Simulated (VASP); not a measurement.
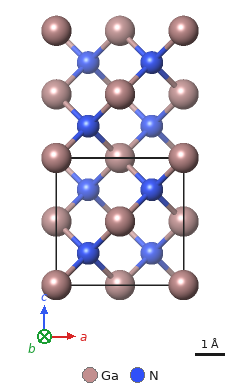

Crystalline GaN (set up in F-43m), before the relaxation. A ball-and-stick model of the conventional cell (4 times the calculation's cell), repeated 1 × 1 × 2 with one cell outlined, seen along the b axis. Lengths and directions refer to the drawn axes.

The run lets cell and atoms move.

Theory: Kohn-Sham DFT of a periodic cell, PBE, VASP PAW PBE potentials, recommended (VASP).

Input file:
```
PREC = Accurate ; ENCUT = 200
EDIFF = 1E-7 ; ISMEAR = 0
SIGMA = 0.02 ; LREAL = False
LASPH = True ; NELM = 100
ALGO = Normal ; ISIF = 3
LWAVE = False ; LCHARG = False
GGA = PE ; IBRION = 2
NSW = 80 ; EDIFFG = -0.002
```

Command:
```bash
cat potpaw_PBE.64/Ga_d/POTCAR potpaw_PBE.64/N/POTCAR > POTCAR
mpirun -np 1 vasp_std > vasp.out
```

The structure:
```
CELL_PARAMETERS angstrom
0.00000 2.25350 2.25350
2.25350 0.00000 2.25350
2.25350 2.25350 0.00000
ATOMIC_POSITIONS crystal
Ga 0.00000 0.00000 0.00000
N 0.75000 0.75000 0.75000
```

Where does the relaxation end?

The atoms keep their places relative to the cell (all moves are under 0.005 Å). Cell: a = b = c 4.507 → 4.182 Å (−7.2 %). Volume −20.1 %. Some distances before and after: Ga–N 1.952 → 1.811 Å. The space group stays F-43m (No. 216). Over 7 geometry steps the energy falls by 1.816 eV per cell of the calculation. All forces vanish by symmetry, so only the cell relaxes. The pressure goes from −116.56 to −0.01 GPa. At step 1 the optimiser overshot: the energy rose above the start, and the next steps came back. The volume changes by over a tenth within one run on a fixed set of plane waves, so the end point should be relaxed again from the new cell.

Step by step:

```csv
step,"E − E(0), meV/atom","pressure, GPa","volume, Å³/atom"
0,0.00,-116.56,11.444
1,49431.90,7066.43,2.451
2,-804.55,-43.82,9.872
3,-865.03,-28.97,9.606
4,-907.96,-0.34,9.147
5,-907.67,2.56,9.104
6,-904.82,-8.07,9.265
7,-907.96,-0.01,9.142
```

The end point in the same view:

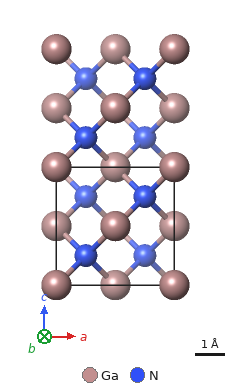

Run time: the PBE cell relaxation behind this (2 atoms in its input) needed 16 s of wall time on one MPI rank of Intel Xeon 6975P-C (Granite Rapids). The host was shared with other jobs.

Refining the calculation:

A setting needs another look in the VASP run above. ENCUT = 200 eV lies below the default cutoff (ENMAX) of the N potential. An incomplete basis shows most in the stress, where it acts as a false pressure (Pulay stress), and so also in a relaxed cell. The usual choice for stresses is about 1.3 times the largest ENMAX.

The run was repeated with this line in the INCAR, and nothing else changed:

```
ENCUT = 520
```

|  | first run | second run |
| --- | --- | --- |
| relaxed volume per atom (Å³) | 9.14 | 11.77 |
| relaxed length of the first cell vector (Å) | 2.957 | 3.217 |
| gap on the k mesh (eV) | 2.85 | 1.54 |

With the change the relaxed volume per atom grows by 2.63 Å³ (29 %) and the gap falls by 1.31 eV. As far as this setting goes, the second run's values are the better ones. The other settings and the input cell are as before, and weren't tested. The table's cell vectors are those of the input file, which needn't be the axes named or drawn above.

Both runs used VASP 6.6.1, the later one in a build with local bug fixes that don't change this comparison. The second took 21 s on one core of an Intel Xeon 6975P-C, on a shared host.
